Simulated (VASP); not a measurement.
# NiO: cell size against the level of theory, part 3 of 4

How close do the usual functionals, with and without dispersion, come to the cell of NiO? LASPH is on for some levels and off for others; the table marks which. The start is a cell from a database of measured crystal structures.

VASP 6.6.1, plane waves and PAW; the level of theory is named at each step.

Still holding for the runs below: The cell holds one magnetic atom, so no antiferromagnetic order fits into it. Experiment finds antiferromagnetic order in this phase (below 523 K, arxiv:1210.6675), so this ferromagnetic run describes another state.

So far. Step 3 (Relaxation with PBEsol): It ends at 8.644 Å³/atom, -4.8 % from the start, with 0.00 GPa left. The conventional cell has a = 4.105 Å. The largest moment is 0.76 μB. Step 4 (Relaxation with PBE): It ends at 9.138 Å³/atom, +0.7 % from the start, with 0.17 GPa left. The conventional cell has a = 4.181 Å. The largest moment is 1.02 μB.

## (5) Relaxation with r2SCAN

This step: r2SCAN, spin-polarised from a ferromagnetic start (one magnetic atom a cell); plane waves and PAW (Ni, O) (VASP 6.6.1).

r2SCAN adds the kinetic-energy density, costs more than a GGA and is run with LASPH.

File INCAR:

```
SYSTEM = NiO
PREC = Accurate
ENCUT = 560
EDIFF = 1E-06
NELM = 100
ISMEAR = -1
SIGMA = 0.05
LREAL = .FALSE.
ALGO = Normal
METAGGA = R2SCAN
LASPH = .TRUE.
NBANDS = 15
ISPIN = 2
MAGMOM = 1 0
LMAXMIX = 4
LORBIT = 11
LWAVE = .FALSE.
LCHARG = .FALSE.
KPAR = 2
IBRION = 2
NSW = 60
ISIF = 3
EDIFFG = -0.01
```

File POSCAR:

```
NiO
1.0
    0.0000000000      2.0859016414      2.0859016414
    2.0859016414      0.0000000000      2.0859016414
    2.0859016414      2.0859016414      0.0000000000
Ni O
1 1
Direct
    0.0000000000      0.0000000000      0.0000000000
    0.5000000000      0.5000000000      0.5000000000
```

File KPOINTS:

```
Automatic mesh
0
Gamma
9 9 9
0 0 0
```

Potentials, in the order of the species: Ni and O (PBE family, release 64).

Command:

```console
$ mpirun -np 2 vasp_std
```

The log of the run:

```text
[banner, memory and clock lines left out]
running    2 mpi-ranks, on    1 nodes
[...]
[... a notice as in an earlier step ...]

 LDA part: xc-table for (None), standard interpolation
 POSCAR, INCAR and KPOINTS ok, starting setup
[...]
entering main loop
       N       E                     dE             d eps       ncg     rms          rms(c)
DAV:   1     0.757213874089E+02    0.75721E+02   -0.81420E+03  2172   0.144E+03
DAV:   2    -0.199139027438E+02   -0.95635E+02   -0.83476E+02  2303   0.281E+02
DAV:   3    -0.248668660104E+02   -0.49530E+01   -0.47919E+01  2450   0.681E+01
DAV:   4    -0.249137912458E+02   -0.46925E-01   -0.46899E-01  2560   0.649E+00
[...]
DAV:  15    -0.201102986287E+02   -0.25612E-05   -0.21264E-06  2159   0.241E-02    0.438E-03
DAV:  16    -0.201102972642E+02    0.13646E-05   -0.11152E-06  1515   0.145E-02    0.276E-03
DAV:  17    -0.201102980732E+02   -0.80901E-06   -0.12466E-07  1225   0.122E-02
   1 F= -.20110298E+02 E0= -.20110294E+02  d E =-.201103E+02  mag=     2.0000
[...]
DAV:   7    -0.201108467165E+02   -0.22419E-05   -0.70906E-06  2693   0.450E-02    0.154E-02
DAV:   8    -0.201108458965E+02    0.82000E-06   -0.19746E-06  1627   0.270E-02
   2 F= -.20110846E+02 E0= -.20110844E+02  d E =-.547823E-03  mag=     2.0000
 trial-energy change:   -0.000548  1 .order   -0.000611   -0.006306    0.005084
 step:   0.5454(harm=  0.5536)  dis= 0.00000  next Energy=   -20.112007 (dE=-0.171E-02)
[...]
N       E                     dE             d eps       ncg     rms          rms(c)
DAV:   1    -0.201243888594E+02   -0.13542E-01   -0.16959E-01  2191   0.740E+00    0.844E-01
DAV:   2    -0.201129405136E+02    0.11448E-01   -0.22288E-02  2408   0.348E+00    0.510E-01
DAV:   3    -0.201122209416E+02    0.71957E-03   -0.12470E-03  2149   0.396E-01    0.341E-01
DAV:   4    -0.201120934219E+02    0.12752E-03   -0.88900E-05  2241   0.125E-01    0.110E-01
DAV:   5    -0.201119910339E+02    0.10239E-03   -0.42312E-05  2942   0.111E-01    0.269E-02
DAV:   6    -0.201119843961E+02    0.66378E-05   -0.13657E-05  2701   0.655E-02    0.108E-02
DAV:   7    -0.201119842295E+02    0.16665E-06   -0.11171E-06  1458   0.183E-02
   3 F= -.20111984E+02 E0= -.20111982E+02  d E =-.168616E-02  mag=     2.0000
[...]
reached required accuracy - stopping structural energy minimisation
```

It took 3.7 min on 2 MPI ranks of AMD EPYC 7R43, shared host; peak memory 0.26 GiB.

Parts of OUTCAR (step 5):

```text
  Total       -0.0009240     -0.0009240     -0.0009240      0.0000000      0.0000000      0.0000000
  in kB       -0.0806166     -0.0806166     -0.0806166      0.0000000      0.0000000      0.0000000
  external PRESSURE =      -0.0806166 kB  Pullay stress =       0.0000000 kB

 POSITION                                       TOTAL-FORCE (eV/Angst)
 -----------------------------------------------------------------------------------
      0.00000      0.00000      0.00000         0.000000     -0.000000     -0.000000
      2.09400      2.09400      2.09400        -0.000000      0.000000      0.000000
 -----------------------------------------------------------------------------------
    total drift:                                0.000000     -0.000000     -0.000000

  FREE ENERGIE OF THE ION-ELECTRON SYSTEM (eV)
  ---------------------------------------------------
  free  energy   TOTEN  =       -20.1119842295 eV

  energy  without entropy=      -20.1119791562  energy(sigma->0) =      -20.11198169

 magnetization (x)
# of ion       s       p       d       tot
------------------------------------------
    1        0.011   0.012   1.671   1.694
    2        0.028   0.247   0.000   0.275
--------------------------------------------------
tot          0.039   0.259   1.671   1.969

[... 2 parts as in an earlier step ...]

[... 2 further parts left out ...]
[key lines of the parts left out:]
E-fermi :   7.7806
```

The gap is read on the k-mesh alone, so it is an upper bound where the band edges lie off the mesh. Direct gaps are counted within one spin. The valence top and the conduction bottom belong to opposite spins.

The steps of the relaxation:

| step | energy less that of the first step (eV) | largest force (eV/Å) | pressure (GPa) | volume (Å³) |
| --- | --- | --- | --- | --- |
| 1 | 0.0000 | 0.0000 | 2.61 | 18.15 |
| 2 | -0.0005 | 0.0000 | -2.06 | 18.54 |
| 3 | -0.0017 | 0.0000 | -0.01 | 18.36 |

| conventional cell, symmetrised | before | after | change |
| --- | --- | --- | --- |
| a (Å) | 4.172 | 4.188 | +0.4 % |
| b (Å) | 4.172 | 4.188 | +0.4 % |
| c (Å) | 4.172 | 4.188 | +0.4 % |
| volume (Å³/atom) | 9.08 | 9.18 | +1.2 % |

Final coordinates:

```cif
data_structure
_symmetry_space_group_name_H-M 'P 1'
_symmetry_Int_Tables_number 1
_cell_length_a 2.9614
_cell_length_b 2.9614
_cell_length_c 2.9614
_cell_angle_alpha 60.000
_cell_angle_beta 60.000
_cell_angle_gamma 60.000
_cell_volume 18.36
loop_
_atom_site_label
_atom_site_type_symbol
_atom_site_fract_x
_atom_site_fract_y
_atom_site_fract_z
_atom_site_occupancy
Ni1 Ni 0.00000 0.00000 0.00000 1
O2 O 0.50000 0.50000 0.50000 1
```

Spin moment in the PAW sphere by atom:

| atom | spin moment in the PAW sphere (μB) |
| --- | --- |
| Ni1 | 1.69 |
| O2 | 0.28 |

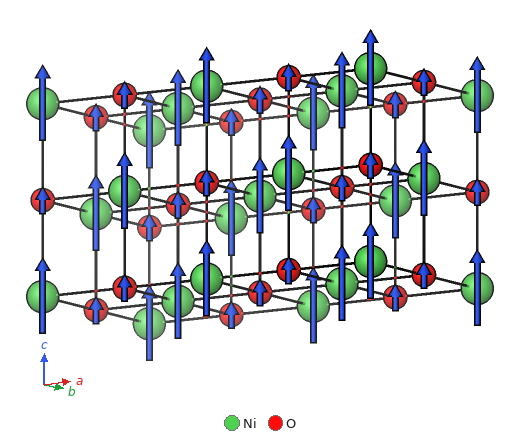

Spin moment in the PAW sphere as arrows, the longest 1.69 μB. Up and down stand for the sign. Arrows give size and sign along the axis of quantisation, drawn up and down the page. Each arrow also spans its atom, so small moments look longer than they are. 2×1×1 conventional cells are drawn. Some periodic images of atoms are drawn too.

It ends at 9.182 Å³/atom, +1.2 % from the start, with -0.01 GPa left. The conventional cell has a = 4.188 Å. The largest moment is 1.69 μB.

## (6) Relaxation with PBE + D3(BJ)

This step: PBE with D3(BJ), spin-polarised from a ferromagnetic start (one magnetic atom a cell); plane waves and PAW (Ni, O) (VASP 6.6.1).

A dispersion term adds the long-range attraction that semilocal functionals lack. D3 with Becke-Johnson damping keeps a finite attraction at short range.

INCAR: that of step 5 with these lines changed.

```diff
@@ -9,4 +9,4 @@
 ALGO = Normal
-METAGGA = R2SCAN
-LASPH = .TRUE.
+GGA = PE
+IVDW = 12
 NBANDS = 15
```

POSCAR is that of step 5.

KPOINTS is that of step 5.

Command:

```console
$ mpirun -np 2 vasp_std
```

The log of the run:

```text
[... set-up lines as in an earlier step ...]
 entering main loop
       N       E                     dE             d eps       ncg     rms          rms(c)
[... 15 cycles as in an earlier step ...]
   1 F= -.11917820E+02 E0= -.11910459E+02  d E =-.119178E+02  mag=     1.1480
[...]
N       E                     dE             d eps       ncg     rms          rms(c)
DAV:   1    -0.114303943162E+02   -0.45210E-01   -0.65901E-01  2219   0.135E+01    0.174E+00
DAV:   2    -0.113881107257E+02    0.42284E-01   -0.14830E-01  2254   0.869E+00    0.109E+00
DAV:   3    -0.113818896076E+02    0.62211E-02   -0.32054E-02  2578   0.449E+00    0.563E-01
DAV:   4    -0.113795648301E+02    0.23248E-02   -0.53765E-03  2953   0.147E+00    0.174E-01
DAV:   5    -0.113792156481E+02    0.34918E-03   -0.68993E-04  2810   0.299E-01    0.134E-01
DAV:   6    -0.113792220413E+02   -0.63932E-05   -0.48496E-05  2423   0.122E-01    0.668E-02
DAV:   7    -0.113792420834E+02   -0.20042E-04   -0.78037E-05  2510   0.146E-01    0.341E-02
[...]
2 F= -.11918261E+02 E0= -.11911402E+02  d E =-.440968E-03  mag=     1.0758
 trial-energy change:   -0.000441  1 .order   -0.000453   -0.004795    0.003889
 step:   0.5501(harm=  0.5521)  dis= 0.00000  next Energy=   -11.919137 (dE=-0.132E-02)
[...]
N       E                     dE             d eps       ncg     rms          rms(c)
DAV:   1    -0.113932384948E+02   -0.13994E-01   -0.13470E-01  2205   0.614E+00    0.781E-01
DAV:   2    -0.113848004569E+02    0.84380E-02   -0.31181E-02  2275   0.403E+00    0.495E-01
DAV:   3    -0.113834013738E+02    0.13991E-02   -0.66985E-03  2554   0.201E+00    0.254E-01
[... 3 lines left out ...]
DAV:   7    -0.113828420453E+02   -0.35501E-05   -0.13002E-05  2445   0.556E-02    0.140E-02
DAV:   8    -0.113828436263E+02   -0.15810E-05   -0.50435E-06  2050   0.393E-02    0.387E-03
DAV:   9    -0.113828436345E+02   -0.81513E-08   -0.42269E-07  1127   0.987E-03
   3 F= -.11919115E+02 E0= -.11912097E+02  d E =-.129579E-02  mag=     1.1036
[...]
reached required accuracy - stopping structural energy minimisation
```

Elapsed: 56 s, on 2 MPI ranks; peak memory 0.26 GiB.

From OUTCAR (step 6):

```text
 Edisp (eV)   -0.53902

 Edisp (eV)   -0.53627

  Total      -0.00224    -0.00224    -0.00224     0.00000     0.00000    -0.00000
  in kB      -0.19988    -0.19988    -0.19988     0.00000     0.00000    -0.00000
  external pressure =       -0.20 kB  Pullay stress =        0.00 kB

 POSITION                                       TOTAL-FORCE (eV/Angst)
 -----------------------------------------------------------------------------------
     -0.00000      0.00000      0.00000        -0.000000     -0.000000     -0.000000
      2.07878      2.07878      2.07878         0.000000      0.000000      0.000000
 -----------------------------------------------------------------------------------
    total drift:                                0.000000     -0.000000     -0.000000

  FREE ENERGIE OF THE ION-ELECTRON SYSTEM (eV)
  ---------------------------------------------------
  free  energy   TOTEN  =       -11.9191153942 eV

  energy  without entropy=      -11.9050794819  energy(sigma->0) =      -11.91209744

 magnetization (x)
# of ion       s       p       d       tot
------------------------------------------
    1        0.010   0.012   0.914   0.935
    2        0.020   0.123   0.000   0.143
--------------------------------------------------
tot          0.030   0.135   0.914   1.078

[... 2 parts as in an earlier step ...]

[... 2 further parts left out ...]
[key lines of the parts left out:]
E-fermi :   8.1270
```

It ends at 8.983 Å³/atom, -1.0 % from the start, with -0.02 GPa left. The conventional cell has a = 4.158 Å. The largest moment is 0.94 μB. Against plain PBE, the dispersion term moves a by -0.6 %.

## (7) Relaxation with r2SCAN + rVV10

This step: r2SCAN with rVV10, spin-polarised from a ferromagnetic start (one magnetic atom a cell); plane waves and PAW (Ni, O) (VASP 6.6.1).

LUSE_VDW switches on a nonlocal correlation term for dispersion.

INCAR: that of step 6 with these lines changed.

```diff
@@ -9,4 +9,8 @@
 ALGO = Normal
-GGA = PE
-IVDW = 12
+METAGGA = R2SCAN
+LUSE_VDW = .TRUE.
+IVDW_NL = 2
+BPARAM = 11.95
+CPARAM = 0.0093
+LASPH = .TRUE.
 NBANDS = 15
```

POSCAR is that of step 6.

KPOINTS is that of step 6.

Command:

```console
$ mpirun -np 2 vasp_std
```

The log of the run:

```text
[banner, memory and clock lines left out]
running    2 mpi-ranks, on    1 nodes
[...]
|                                                                             |
|               ----> ADVICE to this user running VASP <----                  |
|                                                                             |
|     You have switched on vdW-DFT.                                           |
|     This routine was written and supplied by Jiri Klimes. We recommend      |
|     that you carefully read and cite the following publications:            |
|       J. Klimes, D.R. Bowler, A. Michelides                                 |
|          J. Phys.: Cond Matt. 22 022201 (2010)                              |
|       J. Klimes, D.R. Bowler, A. Michelides                                 |
|          Phys. Rev. B. 83, 195131 (2011)                                    |
|     and references therein.                                                 |
|                                                                             |

[...]
DAV:   3    -0.197104973203E+02    0.90704E-04   -0.13513E-04  2156   0.133E-01    0.113E-01
Total rVV10 correction in eV:      0.4001749    17.2201045
Total rVV10 correction in eV:      0.4001749    17.2201045
DAV:   4    -0.197104892962E+02    0.80241E-05   -0.98179E-06  2297   0.416E-02    0.368E-02
Total rVV10 correction in eV:      0.4002067    17.2201045
[... 6 lines left out ...]
Total rVV10 correction in eV:      0.4002202    17.2201045
DAV:   7    -0.197104750398E+02   -0.34227E-06   -0.19973E-07  1148   0.699E-03
Total rVV10 correction in eV:      0.4002270    17.2201045
Total rVV10 correction in eV:      0.4002270    17.2201045
Total rVV10 correction in eV:      0.4002248    17.2201045
Total rVV10 correction in eV:      0.4002248    17.2201045
   3 F= -.19710475E+02 E0= -.19710472E+02  d E =-.134817E-03  mag=     2.0000
[...]
reached required accuracy - stopping structural energy minimisation
```

The job ended after 5.3 min (2 MPI ranks; peak memory 0.4 GiB).

From OUTCAR (step 7):

```text
  Total        0.0070121      0.0070121      0.0070121     -0.0000000      0.0000000      0.0000000
  in kB        0.6170091      0.6170091      0.6170091     -0.0000000      0.0000000      0.0000000
  external PRESSURE =       0.6170091 kB  Pullay stress =       0.0000000 kB

 POSITION                                       TOTAL-FORCE (eV/Angst)
 -----------------------------------------------------------------------------------
      0.00000      0.00000      0.00000         0.000000     -0.000000     -0.000000
      2.08808      2.08808      2.08808        -0.000000      0.000000      0.000000
 -----------------------------------------------------------------------------------
    total drift:                                0.000000     -0.000000     -0.000000

  FREE ENERGIE OF THE ION-ELECTRON SYSTEM (eV)
  ---------------------------------------------------
  free  energy   TOTEN  =       -19.7104750398 eV

  energy  without entropy=      -19.7104683937  energy(sigma->0) =      -19.71047172

 magnetization (x)
# of ion       s       p       d       tot
------------------------------------------
    1        0.011   0.012   1.670   1.693
    2        0.028   0.247   0.000   0.276
--------------------------------------------------
tot          0.040   0.259   1.670   1.969

[... 2 parts as in an earlier step ...]

[... 2 further parts left out ...]
[key lines of the parts left out:]
E-fermi :   7.8983
```

Spin moment in the PAW sphere by atom:

| atom | spin moment in the PAW sphere (μB) |
| --- | --- |
| Ni1 | 1.69 |
| O2 | 0.28 |

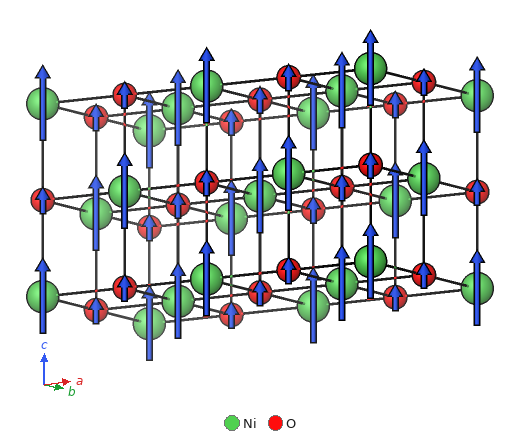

Spin moment in the PAW sphere as arrows, the longest 1.69 μB. Up and down stand for the sign. Arrows give size and sign along the axis of quantisation, drawn up and down the page. Each arrow also spans its atom, so small moments look longer than they are. 2×1×1 conventional cells are drawn. Some periodic images of atoms are drawn too.

It ends at 9.104 Å³/atom, +0.3 % from the start, with 0.06 GPa left. The conventional cell has a = 4.176 Å. The largest moment is 1.69 μB. Against plain r2SCAN, the dispersion term moves a by -0.3 %.

## (8) Relaxation with SCAN

This step: SCAN, spin-polarised from a ferromagnetic start (one magnetic atom a cell); plane waves and PAW (Ni, O) (VASP 6.6.1).

SCAN adds the kinetic-energy density; it is numerically more delicate than r2SCAN.

INCAR: that of step 7 with these lines changed.

```diff
@@ -9,7 +9,3 @@
 ALGO = Normal
-METAGGA = R2SCAN
-LUSE_VDW = .TRUE.
-IVDW_NL = 2
-BPARAM = 11.95
-CPARAM = 0.0093
+METAGGA = SCAN
 LASPH = .TRUE.
```

POSCAR is that of step 7.

KPOINTS is that of step 7.

Command:

```console
$ mpirun -np 2 vasp_std
```

The log of the run:

```text
[... set-up lines as in an earlier step ...]
 entering main loop
       N       E                     dE             d eps       ncg     rms          rms(c)
DAV:   1     0.712629910456E+02    0.71263E+02   -0.81309E+03  2172   0.144E+03
DAV:   2    -0.243466571396E+02   -0.95610E+02   -0.83399E+02  2303   0.280E+02
DAV:   3    -0.292829444940E+02   -0.49363E+01   -0.47733E+01  2450   0.679E+01
DAV:   4    -0.293283194290E+02   -0.45375E-01   -0.45350E-01  2552   0.638E+00
[...]
DAV:  16    -0.248522010906E+02   -0.10725E-04   -0.51303E-07  1429   0.134E-02    0.127E-03
DAV:  17    -0.248521982105E+02    0.28801E-05   -0.66894E-08  1358   0.355E-03    0.374E-04
DAV:  18    -0.248521979392E+02    0.27139E-06   -0.14933E-08  1337   0.138E-03
   1 F= -.24852198E+02 E0= -.24852197E+02  d E =-.248522E+02  mag=     2.0000
[...]
2 F= -.24852995E+02 E0= -.24852994E+02  d E =-.796637E-03  mag=     2.0000
[...]
3 F= -.24853319E+02 E0= -.24853319E+02  d E =-.112150E-02  mag=     2.0000
[...]
4 F= -.24853248E+02 E0= -.24853247E+02  d E =-.104991E-02  mag=     2.0000
[...]
reached required accuracy - stopping structural energy minimisation
```

Wall time 4.1 min (2 MPI ranks); peak memory 0.27 GiB.

OUTCAR, selected parts (step 8):

```text
  Total        0.0029980      0.0029980      0.0029980      0.0000000      0.0000000     -0.0000000
  in kB        0.2628889      0.2628889      0.2628889      0.0000000      0.0000000     -0.0000000
  external PRESSURE =       0.2628889 kB  Pullay stress =       0.0000000 kB

 POSITION                                       TOTAL-FORCE (eV/Angst)
 -----------------------------------------------------------------------------------
      0.00000      0.00000      0.00000         0.000000     -0.000000      0.000000
      2.09047      2.09047      2.09047        -0.000000      0.000000     -0.000000
 -----------------------------------------------------------------------------------
    total drift:                                0.000000     -0.000000     -0.000000

  FREE ENERGIE OF THE ION-ELECTRON SYSTEM (eV)
  ---------------------------------------------------
  free  energy   TOTEN  =       -24.8532478449 eV

  energy  without entropy=      -24.8532467829  energy(sigma->0) =      -24.85324731

 magnetization (x)
# of ion       s       p       d       tot
------------------------------------------
    1        0.012   0.011   1.680   1.703
    2        0.028   0.234   0.000   0.262
--------------------------------------------------
tot          0.040   0.246   1.680   1.965

[... 2 parts as in an earlier step ...]

[... 2 further parts left out ...]
[key lines of the parts left out:]
E-fermi :   7.9232
```

It ends at 9.136 Å³/atom, +0.7 % from the start, with 0.03 GPa left. The conventional cell has a = 4.181 Å. The largest moment is 1.70 μB.

## A fault in the set-up: LASPH was left off

The input of the cell relaxation in step 6 doesn't set LASPH, which is off by default. Inside the PAW spheres, exchange and correlation then miss part of what the density's non-spherical shape contributes. That usually matters most for d and f shells, such as those of Ni, and VASP doesn't warn of it.

The rerun turns LASPH on. Its thresholds are tighter too, and the first input is also run with tightened thresholds, to tell their effect from the setting's. Changes to INCAR:

```diff
-EDIFF = 1E-06
+EDIFF = 1E-08
-NELM = 100
+NELM = 300
-NSW = 60
+NSW = 200
-EDIFFG = -0.01
+EDIFFG = -0.0035
+LASPH = .TRUE.
```

Started by `mpirun -np 2 vasp_std`, it ends with:

```text
DAV:  10    -0.114796362920E+02    0.19182E-07   -0.59976E-09  1393   0.947E-04    0.180E-04
DAV:  11    -0.114796363030E+02   -0.11001E-07   -0.13930E-09  1190   0.468E-04    0.127E-04
DAV:  12    -0.114796363098E+02   -0.67932E-08   -0.41566E-10  1134   0.469E-04
   3 F= -.12008081E+02 E0= -.12003661E+02  d E =-.143443E-02  mag=     1.7459
 curvature:  -0.29 expect dE=-0.198E-07 dE for cont linesearch -0.198E-07
 trial: gam=-0.00365 g(F)=  0.659E-60 g(S)=  0.691E-07 ort = 0.189E-04 (trialstep = 0.913E+00)
 search vector abs. value=  0.101E-09
 reached required accuracy - stopping structural energy minimisation
```

The runs side by side:

| run | LASPH | volume (Å³/atom) | lattice constant a (Å) | largest atomic moment (μB) | wall time |
| --- | --- | --- | --- | --- | --- |
| first run | off | 8.983 | 4.158 | 0.935 | 56 s |
| tighter thresholds | off | 8.982 | 4.157 | 0.935 | 34 s |
| rerun | on | 9.175 | 4.187 | 1.437 | 41 s |

The first run was on 2 MPI ranks of AMD EPYC 7R43 (Zen 3), shared host. The new runs used another build of VASP 6.6.1, on 2 MPI ranks of AMD EPYC (Zen 3) in a virtual machine, shared host.

Other runs of this study shared this setting, and were rerun too:

| run | quantity | first | rerun | wall time, on various hosts |
| --- | --- | --- | --- | --- |
| PBEsol cell relaxation, with tighter thresholds too in the rerun | volume (Å³/atom) | 8.644 | 8.661 | 39 s (2 ranks) → 35 s (2 ranks) |
|  | lattice constant a (Å) | 4.105 | 4.107 |  |
| PBE cell relaxation, with tighter thresholds too in the rerun | volume (Å³/atom) | 9.138 | 9.355 | 50 s (2 ranks) → 48 s (2 ranks) |
|  | largest atomic moment (μB) | 1.023 | 1.464 |  |

The volume goes from 8.983 to 9.175 Å³/atom (+2.1 %), the lattice constant a goes from 4.158 to 4.187 Å (+0.7 %) and the largest atomic moment goes from 0.935 to 1.437 μB (+53.7 %). The rerun also ends with another magnetic moment than the first run. These values supersede the first ones. Other numbers and conclusions above still rest on the first settings, and may be off too.

(Part 3 of 4 ends here.)

[Lines on the potential files, build, host, timing and source positions are cut from VASP's logs without a mark.]

[Logs are printed without paths, hosts, clocks, repeated set-up lines and the standing remarks that a program may print on its own settings, such as how far it seeks lower states.]

[Hosts, paths, dates, database ids (printed as entryN), source tags and the programs' standing remarks are cut or masked in the printed files.]

[In band tables of VASP the shares of atoms and orbitals are scaled to a sum of 1 inside the atoms' spheres.]
